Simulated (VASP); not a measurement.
Geometry relaxation of C (part 4 of 4)

Continued. System: C (4 atoms in the cell). Method: Kohn-Sham DFT of a periodic cell, PBE with D3(BJ), VASP PAW PBE potentials, recommended, no spin polarisation (VASP 6.6.1); cutoff 350 eV, 15×15×4 k-mesh, Gaussian smearing of 0.02 eV. The structure derives from a Materials Project entry.

Geometry of the input (Å; fractional positions):
```
2.4673  0.0000  0.0000
-1.2336  2.1367  0.0000
0.0000  0.0000  7.8031
C  0.0000  0.0000  0.2500
C  0.0000  0.0000  0.7500
C  0.3333  0.6667  0.2500
C  0.6667  0.3333  0.7500
```

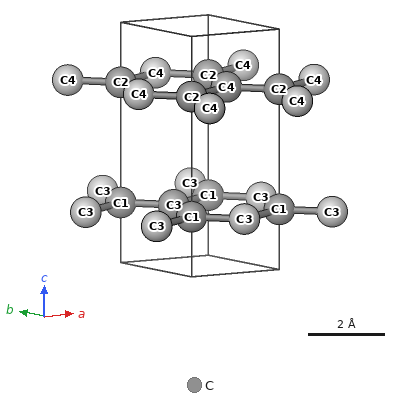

Fig. 1: The geometry at step 15, counting from 0 (ball-and-stick view of the cell of the calculation, seen at an oblique angle; neighbours outside the cell are drawn fainter; atoms are numbered from 1 in the order of the input).

Trajectory as extended XYZ, continued:
```
4
Lattice="2.4601 0.0000 0.0000 -1.2301 2.1305 -0.0000 0.0000 -0.0000 6.5367" Properties=species:S:1:pos:R:3:forces:R:3 step=14 energy=-37.69904
C     0.0000    0.0000    1.6342    0.0000   0.0000   0.0000
C     2.4601    0.0000    4.9025    0.0000   0.0000   0.0000
C     0.0000    1.4204    1.6342    0.0000   0.0000   0.0000
C     1.2301    0.7102    4.9025    0.0000   0.0000   0.0000
4
Lattice="2.4598 0.0000 0.0000 -1.2299 2.1303 -0.0000 0.0000 -0.0000 6.5335" Properties=species:S:1:pos:R:3:forces:R:3 step=15 energy=-37.69905
C     0.0000    0.0000    1.6334    0.0000   0.0000   0.0000
C     0.0000    0.0000    4.9002    0.0000   0.0000   0.0000
C     0.0000    1.4202    1.6334    0.0000   0.0000   0.0000
C     1.2299    0.7101    4.9002    0.0000   0.0000   0.0000
```

Results in brief:

- outcome: converged
- space group (tolerance 0.01 Å): P6₃/mmc (194)
- electrons treated: 16
- free energy: −37.6990 eV
- dispersion energy: −0.6457 eV
- Fermi energy: 4.943 eV
- gap on the k-point mesh: none (metallic)
- pressure: −0.01 GPa
- final volume: 34.24 Å³
- largest force (length of the vector) at the end: under 0.001 eV/Å
- final cell: a = 2.460 Å, b = 2.460 Å, c = 6.534 Å, α = 90.00°, β = 90.00°, γ = 120.00°
- hardware: 1 thread of Intel Xeon (Granite Rapids), 64 GiB of memory available, shared host
- wall time: 88 s
- peak memory: 0.15 GiB

Remarks:

The volume changed by more than 5 % on the plane waves of the start, so the result carries a basis error; a second relaxation from the end is advised.

A second look at the settings:

A setting needs another look in the VASP run above. ENCUT = 350 eV lies below the default cutoff (ENMAX) of the C potential. An incomplete basis shows most in the stress, where it acts as a false pressure (Pulay stress), and so also in a relaxed cell. The usual choice for stresses is about 1.3 times the largest ENMAX.

The run was repeated with this line in the INCAR, all else as before:

```
ENCUT = 520
```

|  | first run | second run |
| --- | --- | --- |
| relaxed volume per atom (Å³) | 8.56 | 8.80 |
| relaxed length of the first cell vector (Å) | 2.460 | 2.466 |
| relaxed length of the third cell vector (Å) | 6.534 | 6.680 |

With the change the relaxed volume per atom grows by 0.24 Å³ (2.8 %). As far as this setting goes, the second run's values are the better ones. But the second run ends far from its input cell, whose plane waves it kept, so it should be relaxed again from there. The other settings and the input cell are as before, and weren't tested.

Both runs used VASP 6.6.1, the later one in a build with local bug fixes that don't change this comparison. The second took 183 s on one core of an Intel Xeon 6975P-C, on a shared host.

The run was started with:

```sh
cat potpaw_PBE.64/C/POTCAR > POTCAR
mpirun -np 1 vasp_std > vasp.out
```
